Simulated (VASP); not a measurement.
# Geometry relaxation, with input and output: CoO (part 2 of 4)

CoO (Fm-3m, 4 atoms in the cell); Kohn-Sham DFT of a periodic cell, PBE, VASP PAW PBE potentials, recommended, spin-polarised (VASP 6.6.1); cutoff 250 eV, 10×10×8 k-mesh, Gaussian smearing of 0.02 eV, collinear spins. The structure derives from an entry of the Crystallography Open Database.

Geometry of the input (Å; fractional positions):
```
0.0000  2.1315  -2.1315
0.0000  2.1315  2.1315
4.2630  0.0000  0.0000
Co 0.0000  0.0000  0.0000
Co 0.5000  0.5000  0.5000
O  0.0000  1.0000  0.5000
O  0.5000  1.5000  1.0000
```

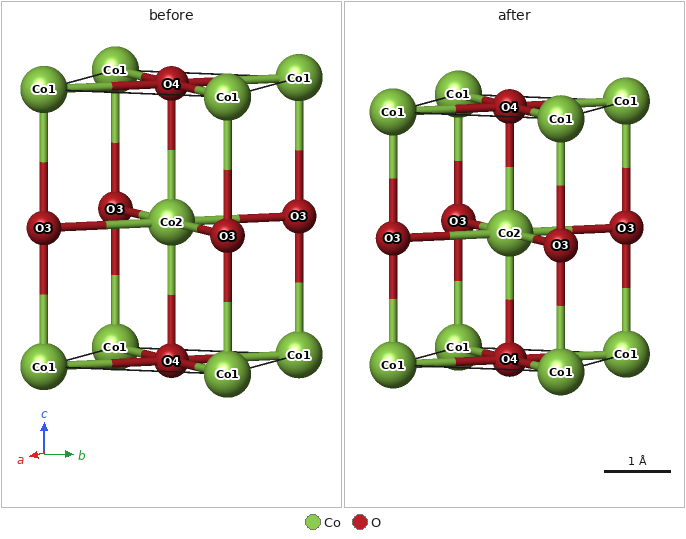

**Figure 1.** Before (left) and after (right) the relaxation, at one scale (ball-and-stick view of the cell of the calculation, seen slightly off an axis). No atom moves by more than 0.005 Å relative to the cell. Cell: a = b 3.014 → 2.755 Å (−8.6 %), c 4.263 → 3.891 Å (−8.7 %). Volume −23.7 %. Distances before and after: Co1–O3 2.131 → 1.946 Å. The space group stays Fm-3m (No. 225). Over 15 geometry steps the energy falls by 2.840 eV per cell of the calculation. All forces vanish by symmetry, so only the cell relaxes. (Atoms are counted from 1 in the order of the input.)

Parts of OUTCAR
```
PREC = Accurate
   ENCUT = 250
   EDIFF = 1E-7
   ISMEAR = 0
   LREAL = False
   LASPH = True
   NELM = 150
   ISIF = 3
   ISPIN = 2
   LORBIT = 11
   GGA = PE
   IBRION = 2
   NSW = 80
   EDIFFG = -0.002

 ion  position               nearest neighbor table
   1  0.000  0.000  0.000-   3 2.13   4 2.13   3 2.13   4 2.13   4 2.13   4 2.13   2 3.01   2 3.01
                             2 3.01   2 3.01   2 3.01   2 3.01   2 3.01   2 3.01
   2  0.500  0.500  0.500-   3 2.13   4 2.13   4 2.13   3 2.13   3 2.13   3 2.13   1 3.01   1 3.01
                             1 3.01   1 3.01   1 3.01   1 3.01   1 3.01   1 3.01
   3  0.000  0.000  0.500-   1 2.13   2 2.13   1 2.13   2 2.13   2 2.13   2 2.13
   4  0.500  0.500  0.000-   1 2.13   2 2.13   2 2.13   1 2.13   1 2.13   1 2.13

  LATTYP: Found a simple tetragonal cell.
 ALAT       =     3.0143962082
 C/A-ratio  =     1.4142135624

  Lattice vectors:

 A1 = (   0.0000000000,   2.1315000000,  -2.1315000000)
 A2 = (   0.0000000000,   2.1315000000,   2.1315000000)
 A3 = (   4.2630000000,   0.0000000000,   0.0000000000)

Analysis of symmetry for initial positions (statically):
=====================================================================
 Subroutine PRICEL returns following result:

  LATTYP: Found a face centered cubic cell.
 ALAT       =     4.2630000000

  Lattice vectors:

 A1 = (  -2.1315000000,  -2.1315000000,   0.0000000000)
 A2 = (  -2.1315000000,   0.0000000000,  -2.1315000000)
 A3 = (  -0.0000000000,  -2.1315000000,  -2.1315000000)

   2 primitive cells build up your supercell.

 Routine SETGRP: Setting up the symmetry group for a
 simple tetragonal supercell.

 Subroutine GETGRP returns: Found 16 space group operations
 (whereof 16 operations were pure point group operations)
 out of a pool of 16 trial point group operations.

The static configuration has the point symmetry D_4h.

Analysis of symmetry for dynamics (positions and initial velocities):
=====================================================================
 Subroutine PRICEL returns following result:

  LATTYP: Found a face centered cubic cell.
 ALAT       =     4.2630000000

  Lattice vectors:

 A1 = (  -2.1315000000,  -2.1315000000,   0.0000000000)
 A2 = (  -2.1315000000,   0.0000000000,  -2.1315000000)
 A3 = (  -0.0000000000,  -2.1315000000,  -2.1315000000)

   2 primitive cells build up your supercell.

 Routine SETGRP: Setting up the symmetry group for a
 simple tetragonal supercell.

 Subroutine GETGRP returns: Found 16 space group operations
 (whereof 16 operations were pure point group operations)
 out of a pool of 16 trial point group operations.

The dynamic configuration has the point symmetry D_4h.

Analysis of structural, dynamic, and magnetic symmetry:
=====================================================================
 Subroutine PRICEL returns following result:

  LATTYP: Found a face centered cubic cell.
 ALAT       =     4.2630000000

  Lattice vectors:

 A1 = (  -2.1315000000,  -2.1315000000,   0.0000000000)
 A2 = (  -2.1315000000,   0.0000000000,  -2.1315000000)
 A3 = (  -0.0000000000,  -2.1315000000,  -2.1315000000)

   2 primitive cells build up your supercell.

 Routine SETGRP: Setting up the symmetry group for a
 simple tetragonal supercell.

 Subroutine GETGRP returns: Found 16 space group operations
 (whereof 16 operations were pure point group operations)
 out of a pool of 16 trial point group operations.

The overall configuration has the point symmetry D_4h.

 Subroutine INISYM returns: Found 16 space group operations
 (whereof 16 operations are pure point group operations),
 and found     2 'primitive' translations

----------------------------------------------------------------------------------------

                                     Primitive cell

  volume of cell :      19.3681

  direct lattice vectors                    reciprocal lattice vectors
    -2.131500000 -2.131500000  0.000000000    -0.234576589 -0.234576589  0.234576589
    -2.131500000  0.000000000 -2.131500000    -0.234576589  0.234576589 -0.234576589
    -0.000000000 -2.131500000 -2.131500000     0.234576589 -0.234576589 -0.234576589

  length of vectors
     3.014396208  3.014396208  3.014396208     0.406298571  0.406298571  0.406298571

  position of ions in fractional coordinates (direct lattice)
     0.000000000  0.000000000  0.000000000
     0.500000000  0.500000000  0.500000000

  ion indices of the primitive-cell ions
   primitive index   ion index
                 1           1
                 2           3

----------------------------------------------------------------------------------------

 KPOINTS: regular mesh

Automatic generation of k-mesh.
 Grid dimensions read from file:
 generate k-points for:   10   10    8

 Generating k-lattice:

  Cartesian coordinates                     Fractional coordinates (reciprocal lattice)
     0.000000000  0.023457659 -0.023457659     0.100000000  0.000000000  0.000000000
     0.000000000  0.023457659  0.023457659     0.000000000  0.100000000  0.000000000
     0.029322074  0.000000000  0.000000000     0.000000000  0.000000000  0.125000000

  Length of vectors
     0.033174139  0.033174139  0.029322074

  Shift w.r.t. Gamma in fractional coordinates (k-lattice)
     0.000000000  0.000000000  0.000000000

 Subroutine IBZKPT returns following result:
 ===========================================

 Found    105 irreducible k-points:

 Following reciprocal coordinates:
            Coordinates               Weight
  0.000000  0.000000  0.000000      1.000000
  0.100000  0.000000  0.000000      4.000000
  0.200000  0.000000  0.000000      4.000000
  0.300000  0.000000  0.000000      4.000000
  0.400000  0.000000  0.000000      4.000000
  0.500000  0.000000  0.000000      2.000000
  0.100000  0.100000  0.000000      4.000000
  0.200000  0.100000  0.000000      8.000000
  0.300000  0.100000  0.000000      8.000000
  0.400000  0.100000  0.000000      8.000000
  0.500000  0.100000  0.000000      4.000000
  0.200000  0.200000  0.000000      4.000000
  0.300000  0.200000  0.000000      8.000000
  0.400000  0.200000  0.000000      8.000000
  0.500000  0.200000  0.000000      4.000000
  0.300000  0.300000  0.000000      4.000000
  0.400000  0.300000  0.000000      8.000000
  0.500000  0.300000  0.000000      4.000000
  0.400000  0.400000  0.000000      4.000000
  0.500000  0.400000  0.000000      4.000000
  0.500000  0.500000  0.000000      1.000000
  0.000000  0.000000  0.125000      2.000000
  0.100000  0.000000  0.125000      8.000000
  0.200000  0.000000  0.125000      8.000000
 [... further k-points ...]
   k-points           NKPTS =    105   k-points in BZ     NKDIM =    105   number of bands    NBANDS=     19
   number of dos      NEDOS =    301   number of ions     NIONS =      4
   total plane-waves  NPLWV =   6144
   dimension x,y,z NGX =    16 NGY =   16 NGZ =   24
   dimension x,y,z NGXF=    32 NGYF=   32 NGZF=   48
   ions per type =               2   2
   NGX,Y,Z   is equivalent  to a cutoff of   8.82,  8.82,  9.36 a.u.
   NGXF,Y,Z  is equivalent  to a cutoff of  17.65, 17.65, 18.72 a.u.
 SYSTEM =  unknown system
   PREC   = accura    normal or accurate (medium, high low for compatibility)
   ISTART =      0    job   : 0-new  1-cont  2-samecut
   ICHARG =      2    charge: 1-file 2-atom 10-const
   ISPIN  =      2    spin polarized calculation?
   LNONCOLLINEAR =      F non collinear calculations
   LSORBIT =      F    spin-orbit coupling
   LASPH  =      T    aspherical Exc in radial PAW
   ENCUT  =  250.0 eV  18.37 Ry    4.29 a.u.   3.89  3.89  5.50*2*pi/ulx,y,z
   NELM   =    150;   NELMIN=  2; NELMDL= -5     # of ELM steps
   EDIFF  = 0.1E-06   stopping-criterion for ELM
   LREAL  =      F    real-space projection
   EDIFFG = -.2E-02   stopping-criterion for IOM
   NSW    =     80    number of steps for IOM
   IBRION =      2    ionic relax: 0-MD 1-quasi-New 2-CG
   NFREE  =      1    steps in history (QN), initial steepest desc. (CG)
   ISIF   =      3    stress and relaxation
   ISYM   =      2    0-nonsym 1-usesym 2-fastsym
   POTIM  = 0.5000    time-step for ionic-motion
   TEBEG  =    0.0;   TEEND  =   0.0 temperature during run
   PSTRESS=    0.0 pullay stress
   NELECT =      30.0000    total number of electrons
   NUPDOWN=      -1.0000    fix difference up-down
   EMIN   =  10.00;   EMAX   =-10.00  energy-range for DOS
   EFERMI =   0.00;   METHOD = LEGACY
   ISMEAR =     0;   SIGMA  =   0.02  broadening in eV -4-tet -1-fermi 0-gaus
   EFERMI_NEDOS =   21; number of points for ismear=-14 and -15
   IALGO  =     38    algorithm
   IMIX   =      4    mixing-type and parameters
     AMIX     =   0.40;   BMIX     =  1.00
     AMIX_MAG =   1.60;   BMIX_MAG =  1.00
  volume/ion in A,a.u.               =       9.68        65.35
  Fermi-wavevector in a.u.,A,eV,Ry     =   1.503407  2.841027 30.752334  2.260233
  Thomas-Fermi vector in A             =   2.614521
   LORBIT       =     11    0 simple, 1 ext, 2 COOP (PROOUT), +10 PAW based schemes
   GGA     = PE    functional components
   LHFCALC =     F    Hartree Fock is set to
   AEXX    =    0.0000 exact exchange contribution
   IVDW    =     0    specifies the selected vdW correction
   LEPSILON=     F    determine dielectric tensor
   LRPA    =     F    only Hartree local field effects (RPA)
 conjugate gradient relaxation of ions
 spin polarized calculation
 Gauss-broadening in eV      SIGMA  =   0.02
  energy-cutoff  :      250.00
  volume of cell :       38.74
 maximum number of plane-waves:       380
 NGX is ok and might be reduce to    16
   NGX =  7   NGY =  7   NGZ = 11

--------------------------------------- Ionic step        1  -------------------------------------------

 number of electron      30.0000027 magnetization       0.0000000

 number of electron      30.0000027 magnetization      -0.0000000

 Free energy of the ion-electron system (eV)
  ---------------------------------------------------
  ext. energy  EPLUGINS =         0.00000000
  ---------------------------------------------------
  free energy    TOTEN  =       -26.54202480 eV

  energy without entropy =      -26.54001628  energy(sigma->0) =      -26.54102054

 E-fermi :   7.7928     XC(G=0): -12.3890

 val. band max:        7.7913641043   @ k =   0.2000   0.2000   0.3750
 cond. band min:       7.7971817604   @ k =   0.3000   0.1000   0.2500
 fundamental gap:      0.0058176561
 Fermi energy:         7.7927988838

 spin component 1

 k-point     1 :       0.0000    0.0000    0.0000
  band No.  band energies     occupation
      1     -12.6233      1.00000
      2     -11.4633      1.00000
      3       1.0550      1.00000
      4       3.4408      1.00000
      5       3.4408      1.00000
      6       4.2342      1.00000
      7       4.7985      1.00000
      8       4.7986      1.00000
      9       4.8206      1.00000
     10       4.8704      1.00000
     11       5.3062      1.00000
     12       5.6036      1.00000
     13       5.6036      1.00000
     14       6.3789      1.00000
     15       7.5222      1.00000
     16       7.5226      1.00000
     17       8.0434      0.00000
     18       8.5954      0.00000
     19       8.8808      0.00000

 k-point     2 :       0.1000    0.0000    0.0000
  band No.  band energies     occupation
      1     -12.5581      1.00000
      2     -11.4164      1.00000
      3       1.1572      1.00000
      4       3.0496      1.00000
      5       3.2986      1.00000
      6       4.1376      1.00000
      7       4.2844      1.00000
      8       4.5888      1.00000
      9       4.5930      1.00000
     10       5.4977      1.00000
     11       5.5616      1.00000
     12       5.6245      1.00000
     13       5.7686      1.00000
     14       6.5821      1.00000
     15       7.5149      1.00000
     16       7.5475      1.00000
     17       8.2937      0.00000
     18       8.6511      0.00000
     19       9.3841      0.00000

 k-point     3 :       0.2000    0.0000    0.0000
  band No.  band energies     occupation
      1     -12.3769      1.00000
      2     -11.3856      1.00000
      3       1.3224      1.00000
      4       2.1202      1.00000
      5       2.8052      1.00000
      6       3.0847      1.00000
      7       3.8208      1.00000
      8       4.1374      1.00000
      9       4.9024      1.00000
     10       5.6779      1.00000
     11       5.7251      1.00000
     12       6.0358      1.00000
     13       6.3826      1.00000
     14       6.9570      1.00000
     15       7.4861      1.00000
     16       7.5963      1.00000
     17       8.7488      0.00000
     18       8.8916      0.00000
     19      10.5136      0.00000

 k-point     4 :       0.3000    0.0000    0.0000
  band No.  band energies     occupation
      1     -12.1061      1.00000
      2     -11.3517      1.00000
      3       1.3068      1.00000
      4       1.6997      1.00000
      5       2.1489      1.00000
      6       2.3974      1.00000
      7       3.4486      1.00000
      8       3.5836      1.00000
      9       5.2081      1.00000
     10       5.7473      1.00000
     11       5.9175      1.00000
     12       6.2475      1.00000
     13       7.1775      1.00000
     14       7.3943      1.00000
     15       7.4529      1.00000
     16       7.6645      1.00000
     17       8.8266      0.00000
     18       9.5910      0.00000
     19      11.9196      0.00000

 k-point     5 :       0.4000    0.0000    0.0000
  band No.  band energies     occupation
      1     -11.8270      1.00000
      2     -11.4055      1.00000
      3       0.7847      1.00000
      4       1.3702      1.00000
      5       2.0115      1.00000
      6       2.1455      1.00000
      7       3.0479      1.00000
      8       3.2301      1.00000
      9       5.4046      1.00000
     10       5.8065      1.00000
     11       6.0583      1.00000
     12       6.3804      1.00000
     13       7.4189      1.00000
     14       7.7138      1.00000
     15       7.7359      0.99997
     16       7.7451      0.99963
     17       8.8669      0.00000
     18      10.1296      0.00000
     19      13.1879      0.00000

 [... the levels of 18 k-points are left out ...]

 k-point    24 :       0.2000    0.0000    0.1250
  band No.  band energies     occupation
      1     -12.3331      1.00000
      2     -11.4003      1.00000
      3       1.2205      1.00000
      4       2.2223      1.00000
      5       2.8152      1.00000
      6       2.8969      1.00000
      7       3.7554      1.00000
      8       3.8227      1.00000
      9       4.9284      1.00000
     10       5.7523      1.00000
     11       5.8696      1.00000
     12       6.2735      1.00000
     13       6.3667      1.00000
     14       6.9531      1.00000
     15       7.5476      1.00000
     16       7.6119      1.00000
     17       8.8991      0.00000
     18       8.9724      0.00000
     19      10.6859      0.00000

 [... further k-points ...]

 spin component 2

 k-point     1 :       0.0000    0.0000    0.0000
  band No.  band energies     occupation
      1     -12.6233      1.00000
      2     -11.4633      1.00000
      3       1.0550      1.00000
      4       3.4408      1.00000
      5       3.4408      1.00000
      6       4.2342      1.00000
      7       4.7985      1.00000
      8       4.7986      1.00000
      9       4.8206      1.00000
     10       4.8704      1.00000
     11       5.3062      1.00000
     12       5.6036      1.00000
     13       5.6036      1.00000
     14       6.3789      1.00000
     15       7.5222      1.00000
     16       7.5226      1.00000
     17       8.0434      0.00000
     18       8.5954      0.00000
     19       8.8808      0.00000

 k-point     2 :       0.1000    0.0000    0.0000
  band No.  band energies     occupation
      1     -12.5581      1.00000
      2     -11.4164      1.00000
      3       1.1572      1.00000
      4       3.0496      1.00000
      5       3.2986      1.00000
      6       4.1376      1.00000
      7       4.2844      1.00000
      8       4.5888      1.00000
      9       4.5930      1.00000
     10       5.4977      1.00000
     11       5.5616      1.00000
     12       5.6245      1.00000
     13       5.7686      1.00000
     14       6.5821      1.00000
     15       7.5149      1.00000
     16       7.5475      1.00000
     17       8.2937      0.00000
     18       8.6511      0.00000
     19       9.3841      0.00000
```

(Continued in part 3 of 4.)

Timing: the PBE cell relaxation behind this (4 atoms in its input) needed 3.1 min on one MPI rank of Intel Xeon 6975P-C (Granite Rapids). The command was `mpirun -np 1 vasp_std > vasp.out`. The host was shared, so the time is rough.

Refining the calculation:

There is a fault in the input of the VASP run above. ENCUT = 250 eV lies below the default cutoff (ENMAX) of the O potential. An incomplete basis shows most in the stress, where it acts as a false pressure (Pulay stress), and so also in a relaxed cell. The usual choice for stresses is about 1.3 times the largest ENMAX.

So the calculation was run again with this line in the INCAR, all else as before:

```
ENCUT = 520
```

|  | first run | second run |
| --- | --- | --- |
| relaxed volume per atom (Å³) | 7.38 | 9.56 |
| relaxed length of the first cell vector (Å) | 2.755 | 2.911 |
| relaxed length of the third cell vector (Å) | 3.891 | 4.510 |

With the change the relaxed volume per atom grows by 2.18 Å³ (30 %). As far as this setting goes, the second run's values are the better ones. But the second run ends far from its input cell, whose plane waves it kept, so it should be relaxed again from there. The other settings and the input cell are as before, and weren't tested.

Both runs used VASP 6.6.1, the later one in a build with local bug fixes that don't change this comparison. The second took 9.2 min on one core of an Intel Xeon 6975P-C, on a shared host.
